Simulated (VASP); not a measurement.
**GeSi₃: geometry relaxation (part 3 of 4)**

Continued. System: GeSi₃ (P1, 8 atoms in the cell). Method: Kohn-Sham DFT of a periodic cell, PBE, VASP PAW PBE potentials, recommended, no spin polarisation (VASP 6.6.1); cutoff 520 eV, 3×6×4 k-mesh, Gaussian smearing of 0.15 eV. The structure was built on a prototype by a generator; it need not be a known phase.

Geometry of the input (Å; fractional positions):
```
7.9093  0.1031  0.1435
0.0515  3.9884  -0.0409
0.1014  -0.0578  5.4223
Si 0.2476  0.5136  0.4847
Si 0.7480  0.5111  0.5002
Si 0.2531  0.0170  0.7491
Si 0.7564  0.0126  0.7428
Si 0.9941  0.4886  0.2438
Si 0.5053  0.4878  0.2685
Ge 0.0011  0.9922  0.0009
Ge 0.5097  0.0106  0.9931
```

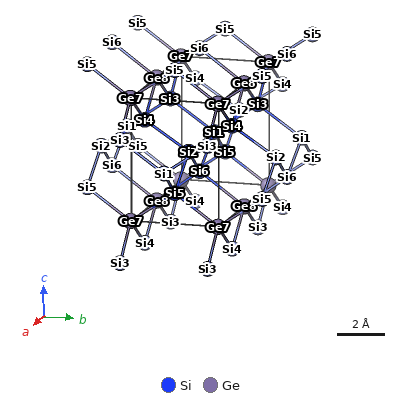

Fig. 1: The geometry at step 2, counting from 0 (ball-and-stick view of the cell of the calculation, seen slightly off an axis; neighbours outside the cell are drawn fainter; atoms are numbered from 1 in the order of the input).

## Parts of OUTCAR, continued
```
 -----------------------------------------------------------------------------------
    total drift:                               -0.023159      0.001058     -0.028011

  FREE ENERGIE OF THE ION-ELECTRON SYSTEM (eV)
  ---------------------------------------------------
  free  energy   TOTEN  =       -41.3456643043 eV

  energy  without entropy=      -41.3442742491  energy(sigma->0) =      -41.34496928

[... ionic steps 4 to 22 ...]

--------------------------------------- Ionic step       23  -------------------------------------------

 number of electron      51.9999992 magnetization

------------------------ aborting loop because EDIFF is reached ----------------------------------------

  FORCE on cell =-STRESS in cart. coord.  units (eV):
  Direction    XX          YY          ZZ          XY          YZ          ZX
  --------------------------------------------------------------------------------------
  -------------------------------------------------------------------------------------
  Total        0.0052705      0.0374717      0.1061916     -0.0188415      0.0264571     -0.0465040
  in kB        0.0499351      0.3550257      1.0061122     -0.1785134      0.2506677     -0.4406023
  external PRESSURE =       0.4703577 kB  Pullay stress =       0.0000000 kB

 VOLUME and BASIS-vectors are now :
 -----------------------------------------------------------------------------
  energy-cutoff  :      520.00
  volume of cell :      169.10
      direct lattice vectors                 reciprocal lattice vectors
     7.830904243 -0.000205545  0.000835041     0.127699179 -0.000012017 -0.000057731
     0.000368558  3.914236635  0.000471874     0.000006705  0.255477654  0.000006254
     0.002494091 -0.000135114  5.516902341    -0.000019329 -0.000021850  0.181261147

 POSITION                                       TOTAL-FORCE (eV/Angst)
 -----------------------------------------------------------------------------------
      1.97577      1.97861      2.74871        -0.004483     -0.013823     -0.007340
      5.88698      1.97598      2.74584         0.029723     -0.008505     -0.000624
      1.97534      0.01966      4.09500        -0.013248      0.010186      0.002717
      5.88987      0.01841      4.09246         0.015482     -0.008225      0.015843
      0.01708      1.96765      1.40267        -0.007885      0.010519      0.001401
      3.92998      1.97210      1.39962         0.004037      0.004325     -0.021152
      0.01683      0.01077      5.50803        -0.008793      0.006582     -0.020185
      3.93416      0.01521      5.50271        -0.014834     -0.001059      0.029339
 -----------------------------------------------------------------------------------
    total drift:                                0.020945      0.007760     -0.054063

  FREE ENERGIE OF THE ION-ELECTRON SYSTEM (eV)
  ---------------------------------------------------
  free  energy   TOTEN  =       -41.4375840523 eV

  energy  without entropy=      -41.4369058861  energy(sigma->0) =      -41.43724497

--------------------------------------- Ionic step       24  -------------------------------------------

 number of electron      51.9999992 magnetization

------------------------ aborting loop because EDIFF is reached ----------------------------------------

  FORCE on cell =-STRESS in cart. coord.  units (eV):
  Direction    XX          YY          ZZ          XY          YZ          ZX
  --------------------------------------------------------------------------------------
  -------------------------------------------------------------------------------------
  Total       -0.0410248      0.0022446      0.0835870     -0.0264997      0.0036014     -0.0379538
  in kB       -0.3887069      0.0212673      0.7919793     -0.2510821      0.0341229     -0.3596093
  external PRESSURE =       0.1415132 kB  Pullay stress =       0.0000000 kB

 VOLUME and BASIS-vectors are now :
 -----------------------------------------------------------------------------
  energy-cutoff  :      520.00
  volume of cell :      169.10
      direct lattice vectors                 reciprocal lattice vectors
     7.830673100 -0.000304124  0.000911279     0.127702949 -0.000010411 -0.000058974
     0.000319284  3.914161194  0.000389546     0.000009921  0.255482578  0.000011628
     0.002547723 -0.000251187  5.516929863    -0.000021094 -0.000018038  0.181260243

 POSITION                                       TOTAL-FORCE (eV/Angst)
 -----------------------------------------------------------------------------------
      1.97582      1.97837      2.74867        -0.006433     -0.011444     -0.006927
      5.88694      1.97573      2.74590         0.027711     -0.006347     -0.001133
      1.97518      0.01945      4.09509        -0.012907      0.012714      0.002142
      5.88968      0.01817      4.09252         0.015440     -0.005551      0.015830
      0.01707      1.96767      1.40260        -0.007415      0.013242      0.002067
      3.92990      1.97198      1.39962         0.004510      0.007449     -0.021686
      0.01677      0.01086      5.50814        -0.002602     -0.002669     -0.025324
      3.93412      0.01515      5.50270        -0.018304     -0.007393      0.035030
 -----------------------------------------------------------------------------------
    total drift:                                0.025586     -0.012001     -0.053141

  FREE ENERGIE OF THE ION-ELECTRON SYSTEM (eV)
  ---------------------------------------------------
  free  energy   TOTEN  =       -41.4375862984 eV

  energy  without entropy=      -41.4369071332  energy(sigma->0) =      -41.43724672

--------------------------------------- Ionic step       25  -------------------------------------------

 number of electron      51.9999992 magnetization

 Free energy of the ion-electron system (eV)
  ---------------------------------------------------
  ext. energy  EPLUGINS =         0.00000000
  ---------------------------------------------------
  free energy    TOTEN  =       -41.43777752 eV

  energy without entropy =      -41.43710048  energy(sigma->0) =      -41.43743900

 E-fermi :   5.5992     XC(G=0):  -9.4610

 val. band max:        5.3822384610   @ k =   0.0000   0.0000   0.0000
 cond. band min:       5.7742102348   @ k =  -0.0000   0.5000   0.0000
 fundamental gap:      0.3919717738
 Fermi energy:         5.5992393636

 k-point     1 :       0.0000    0.0000    0.0000
  band No.  band energies     occupation
      1     -18.8257      2.00000
      2     -18.8211      2.00000
      3     -18.8187      2.00000
      4     -18.8175      2.00000
      5     -18.8173      2.00000
      6     -18.8168      2.00000
      7     -18.7978      2.00000
      8     -18.7950      2.00000
      9     -18.7948      2.00000
     10     -18.7928      2.00000
     11      -6.6511      2.00000
     12      -4.8819      2.00000
     13      -4.4963      2.00000
     14      -2.8295      2.00000
     15      -2.4176      2.00000
     16      -0.4987      2.00000
     17      -0.1017      2.00000
     18       1.6568      2.00000
     19       1.7358      2.00000
     20       2.5017      2.00000
     21       2.5029      2.00000
     22       3.8610      2.00000
     23       4.1629      2.00000
     24       5.3473      1.98248
     25       5.3788      1.96232
     26       5.3822      1.95923
     27       6.0499      0.00002
     28       6.2139      0.00000
     29       7.5166      0.00000
     30       7.6373      0.00000
     31       7.9005      0.00000

 k-point     2 :       0.3333    0.0000    0.0000
  band No.  band energies     occupation
      1     -18.8240      2.00000
      2     -18.8212      2.00000
      3     -18.8193      2.00000
      4     -18.8181      2.00000
      5     -18.8175      2.00000
      6     -18.8168      2.00000
      7     -18.7972      2.00000
      8     -18.7957      2.00000
      9     -18.7945      2.00000
     10     -18.7934      2.00000
     11      -6.4199      2.00000
     12      -5.7483      2.00000
     13      -3.5269      2.00000
     14      -2.8716      2.00000
     15      -2.2769      2.00000
     16      -1.5744      2.00000
     17       1.0445      2.00000
     18       1.4942      2.00000
     19       1.5914      2.00000
     20       2.6920      2.00000
     21       2.9982      2.00000
     22       3.2251      2.00000
     23       3.6304      2.00000
     24       4.5210      2.00000
     25       4.7885      2.00000
     26       5.2504      1.99899
     27       6.3379      0.00000
     28       6.9112      0.00000
     29       7.7043      0.00000
     30       8.1064      0.00000
     31       8.1128      0.00000

 k-point     3 :      -0.0000    0.1667   -0.0000
  band No.  band energies     occupation
      1     -18.8240      2.00000
      2     -18.8211      2.00000
      3     -18.8187      2.00000
      4     -18.8180      2.00000
      5     -18.8173      2.00000
      6     -18.8159      2.00000
      7     -18.7972      2.00000
      8     -18.7956      2.00000
      9     -18.7944      2.00000
     10     -18.7934      2.00000
     11      -6.4199      2.00000
     12      -4.6471      2.00000
     13      -4.2593      2.00000
     14      -2.8727      2.00000
     15      -2.2757      2.00000
     16      -0.6858      2.00000
     17      -0.2956      2.00000
     18       1.5925      2.00000
     19       1.8389      2.00000
     20       1.9041      2.00000
     21       2.6907      2.00000
     22       2.9736      2.00000
     23       3.2119      2.00000
     24       3.6320      2.00000
     25       4.5209      2.00000
     26       5.2483      1.99906
     27       6.3360      0.00000
     28       7.7056      0.00000
     29       8.0997      0.00000
     30       8.1081      0.00000
     31       8.1623      0.00000

 k-point     4 :       0.3333    0.1667    0.0000
  band No.  band energies     occupation
      1     -18.8224      2.00000
      2     -18.8206      2.00000
      3     -18.8189      2.00000
      4     -18.8182      2.00000
      5     -18.8177      2.00000
      6     -18.8168      2.00000
      7     -18.7966      2.00000
      8     -18.7953      2.00000
      9     -18.7951      2.00000
     10     -18.7939      2.00000
     11      -6.1882      2.00000
     12      -5.5158      2.00000
     13      -3.2882      2.00000
     14      -2.7457      2.00000
     15      -2.3095      2.00000
     16      -1.7380      2.00000
     17       1.1424      2.00000
     18       1.3438      2.00000
     19       1.7735      2.00000
     20       1.7966      2.00000
     21       2.3323      2.00000
     22       3.0756      2.00000
     23       3.0875      2.00000
     24       3.7446      2.00000
     25       4.1894      2.00000
     26       4.2021      2.00000
     27       7.0544      0.00000
     28       7.1476      0.00000
     29       8.0291      0.00000
     30       8.1086      0.00000
     31       8.6005      0.00000

 k-point     5 :      -0.3333    0.1667    0.0000
  band No.  band energies     occupation
      1     -18.8224      2.00000
      2     -18.8206      2.00000
      3     -18.8189      2.00000
      4     -18.8182      2.00000
      5     -18.8177      2.00000
      6     -18.8168      2.00000
      7     -18.7966      2.00000
      8     -18.7952      2.00000
      9     -18.7951      2.00000
     10     -18.7939      2.00000
     11      -6.1885      2.00000
     12      -5.5153      2.00000
     13      -3.2889      2.00000
     14      -2.7455      2.00000
     15      -2.3093      2.00000
     16      -1.7385      2.00000
     17       1.1433      2.00000
     18       1.3445      2.00000
     19       1.7740      2.00000
     20       1.7970      2.00000
     21       2.3316      2.00000
     22       3.0744      2.00000
     23       3.0854      2.00000
     24       3.7437      2.00000
     25       4.1909      2.00000
     26       4.2039      2.00000
     27       7.0568      0.00000
     28       7.1442      0.00000
     29       8.0275      0.00000
     30       8.1072      0.00000
     31       8.6028      0.00000

 [... the levels of 18 k-points are left out ...]

 k-point    24 :       0.3333   -0.3333    0.2500
  band No.  band energies     occupation
      1     -18.8208      2.00000
      2     -18.8203      2.00000
      3     -18.8199      2.00000
      4     -18.8188      2.00000
      5     -18.8169      2.00000
      6     -18.8138      2.00000
      7     -18.7963      2.00000
      8     -18.7953      2.00000
      9     -18.7950      2.00000
     10     -18.7942      2.00000
     11      -5.2948      2.00000
     12      -4.6387      2.00000
     13      -3.7596      2.00000
     14      -3.2723      2.00000
     15      -1.8246      2.00000
     16      -1.4962      2.00000
     17      -0.2390      2.00000
     18       0.3723      2.00000
     19       1.0886      2.00000
     20       1.5927      2.00000
     21       2.2063      2.00000
     22       2.9488      2.00000
     23       2.9965      2.00000
     24       3.0476      2.00000
     25       3.2415      2.00000
     26       3.8362      2.00000
     27       6.8624      0.00000
     28       7.4699      0.00000
     29       7.5289      0.00000
     30       8.2974      0.00000
     31       8.4360      0.00000

 [... further k-points ...]

------------------------ aborting loop because EDIFF is reached ----------------------------------------

  FORCE on cell =-STRESS in cart. coord.  units (eV):
  Direction    XX          YY          ZZ          XY          YZ          ZX
  --------------------------------------------------------------------------------------
  -------------------------------------------------------------------------------------
  Total        0.0304064      0.0127785      0.0389797     -0.0056913      0.0125959     -0.0210174
  in kB        0.2880612      0.1210601      0.3692822     -0.0539176      0.1193296     -0.1991125
  external PRESSURE =       0.2594678 kB  Pullay stress =       0.0000000 kB

 VOLUME and BASIS-vectors are now :
 -----------------------------------------------------------------------------
  energy-cutoff  :      520.00
  volume of cell :      169.12
      direct lattice vectors                 reciprocal lattice vectors
     7.827979242 -0.001878154 -0.000630966     0.127746891  0.000015266 -0.000033788
    -0.000467666  3.913967372  0.000205124     0.000061302  0.255495238  0.000023675
     0.001459998 -0.000511825  5.519800719     0.000014600 -0.000009493  0.181165956

 POSITION                                       TOTAL-FORCE (eV/Angst)
 -----------------------------------------------------------------------------------
      1.97426      1.97680      2.74917        -0.002607      0.001379     -0.003236
      5.88578      1.97373      2.74611         0.005895      0.000329      0.001805
      1.97260      0.01914      4.09707        -0.005015     -0.000140     -0.002398
      5.88739      0.01626      4.09422        -0.003997     -0.005257      0.006531
      0.01603      1.96844      1.40322         0.002146      0.010064     -0.012712
      3.92826      1.97137      1.39842         0.002338     -0.003775      0.008020
      0.01515      0.01112      5.51005         0.004728     -0.000055      0.003343
      3.93088      0.01408      5.50625        -0.003486     -0.002544     -0.001354
 -----------------------------------------------------------------------------------
    total drift:                                0.017552     -0.002947     -0.046787

  FREE ENERGIE OF THE ION-ELECTRON SYSTEM (eV)
  ---------------------------------------------------
  free  energy   TOTEN  =       -41.4377775155 eV

  energy  without entropy=      -41.4371004800  energy(sigma->0) =      -41.43743900

 reached required accuracy - stopping structural energy minimisation
```

## CONTCAR
```
Si3Ge
   1.00000000000000
     7.8279792415019891   -0.0018781535404701   -0.0006309657558542
    -0.0004676661741636    3.9139673715570478    0.0002051239789862
     0.0014599976840764   -0.0005118247054518    5.5198007194296128
  Si              Ge
     6     2
Direct
     0.2521428426055626    0.5052492778515676    0.4980666236945507
     0.7518272507711661    0.5047037238605586    0.4975686868495377
     0.2518547824352414    0.0051070778965638    0.7422788587347483
     0.7519578447855385    0.0046111148445449    0.7418191762014961
     0.0020307296886263    0.5029609744128074    0.2541978499520660
     0.5018062403719048    0.5039503338572787    0.2533850122115789
     0.0017489923450443    0.0029716463230684    0.9982336152477825
     0.5019713769969150    0.0039695109536180    0.9976027471082484

  0.00000000E+00  0.00000000E+00  0.00000000E+00
  0.00000000E+00  0.00000000E+00  0.00000000E+00
  0.00000000E+00  0.00000000E+00  0.00000000E+00
  0.00000000E+00  0.00000000E+00  0.00000000E+00
  0.00000000E+00  0.00000000E+00  0.00000000E+00
  0.00000000E+00  0.00000000E+00  0.00000000E+00
  0.00000000E+00  0.00000000E+00  0.00000000E+00
  0.00000000E+00  0.00000000E+00  0.00000000E+00
```

## Trajectory as extended XYZ (Å, eV, eV/Å), 25 frames, from step=0 to step=24
```
8
Lattice="7.9093 0.1031 0.1435 0.0515 3.9884 -0.0409 0.1014 -0.0578 5.4223" Properties=species:S:1:pos:R:3:forces:R:3 step=0 energy=-41.07702
Si    2.0342    2.0459    2.6428   -0.4409  -0.1217   1.0061
Si    5.9931    2.0866    2.7988    0.3054  -0.1569   0.3408
Si    2.0787    0.0507    4.0974    0.2465  -0.0448  -0.8055
Si    6.0585    0.0854    4.1359    0.3627   0.0723  -0.3784
Si    7.9124    2.0373    1.4447    0.4365   0.5187   0.5059
Si    4.0489    1.9821    1.5083   -0.0673   0.8385  -1.1141
Ge    0.0601    3.9573   -0.0356   -0.1578  -0.3183  -0.3252
Ge    4.1327    0.0373    5.4577   -0.6849  -0.7877   0.7703
8
Lattice="7.9131 0.0354 -0.0246 0.0183 3.9065 0.0182 -0.0149 0.0248 5.4548" Properties=species:S:1:pos:R:3:forces:R:3 step=1 energy=-41.32821
Si    1.9394    2.0223    2.6965    0.4779   0.1662   0.0042
Si    5.9352    2.0282    2.7357    0.3592   0.2633  -0.4006
Si    2.0047    0.0912    4.0408   -0.2776  -0.3525   0.1190
Si    5.9925    0.0975    4.0150   -0.6102  -0.3635   0.3623
Si    7.8920    1.9748    1.3389   -0.0947  -0.2926   0.4353
Si    4.0009    1.9690    1.4075   -0.5817   0.0842  -0.0411
Ge    0.0049    3.8856    5.4619    0.5311   0.4898  -0.2676
Ge    4.0001    0.0228   -0.0124    0.1959   0.0051  -0.2114
8
Lattice="7.9123 0.0491 0.0095 0.0250 3.9231 0.0063 0.0086 0.0080 5.4482" Properties=species:S:1:pos:R:3:forces:R:3 step=2 energy=-41.34566
Si    1.9586    2.0271    2.6856    0.3233   0.0988   0.1942
Si    5.9469    2.0400    2.7485    0.3573   0.1571  -0.2406
Si    2.0197    0.0830    4.0522   -0.1833  -0.2682  -0.0779
Si    6.0059    0.0950    4.0395   -0.4386  -0.2549   0.2295
Si    7.8961    1.9875    1.3603    0.0017  -0.1260   0.4577
Si    4.0107    1.9716    1.4279   -0.5042   0.2939  -0.2843
Ge    0.0367    3.8884    5.4466    0.3967   0.3198  -0.2872
Ge    4.0150    0.0455    5.4455    0.0471  -0.2204   0.0086
8
Lattice="7.8453 0.0072 0.0042 0.0041 3.9173 0.0044 0.0049 0.0054 5.4924" Properties=species:S:1:pos:R:3:forces:R:3 step=3 energy=-41.41161
Si    1.9407    2.0161    2.7226    0.1987  -0.0684   0.0585
Si    5.9030    2.0102    2.7575   -0.1317  -0.0503  -0.1260
Si    1.9932    0.0575    4.0734    0.0630  -0.0777   0.0288
Si    5.9349    0.0501    4.0758   -0.2310  -0.0330   0.0749
Si    7.8217    1.9406    1.3907    0.2096   0.0376  -0.0525
Si    3.9417    1.9675    1.4134   -0.1159  -0.0628   0.0239
Ge    0.0290    3.8921    5.4728    0.1188   0.1194   0.1247
Ge    3.9780    3.9223    5.4983   -0.1115   0.1352  -0.1322
```

(Continued in part 4 of 4.)

Timing: the PBE cell relaxation behind this (8 atoms in its input) needed 11 min (wall time) on 2 MPI ranks of Intel Xeon Platinum 8375C (Ice Lake). The command was `mpirun -np 2 vasp_std > vasp.out`. The host was shared, so the time is rough.

A closer look at the VASP input:

The output of the VASP run above holds a warning:

```
You have a (more or less) 'small supercell' and for smaller cells
it is recommended to use the reciprocal-space projection scheme!
The real-space optimization is not efficient for small cells and it
is also less accurate ...
Therefore, set LREAL=.FALSE. in the INCAR file.
```

LREAL = Auto evaluates the projectors on a real-space grid. That approximation is meant to save time in large cells, and LREAL = .FALSE. avoids its error.

So the calculation was run again with this line in the INCAR, all else as before:

```
LREAL = .FALSE.
```

The warning no longer appears.

|  | first run | second run |
| --- | --- | --- |
| energy per atom, σ → 0 (eV) | -5.1797 | -5.1793 |
| relaxed volume per atom (Å³) | 21.14 | 21.17 |

Here the values hardly move, which could only be known by checking.

Both runs used VASP 6.6.1, the later one in a build with local bug fixes. The second took 7.2 min on one core of an Intel Xeon 6975P-C, on a shared host.
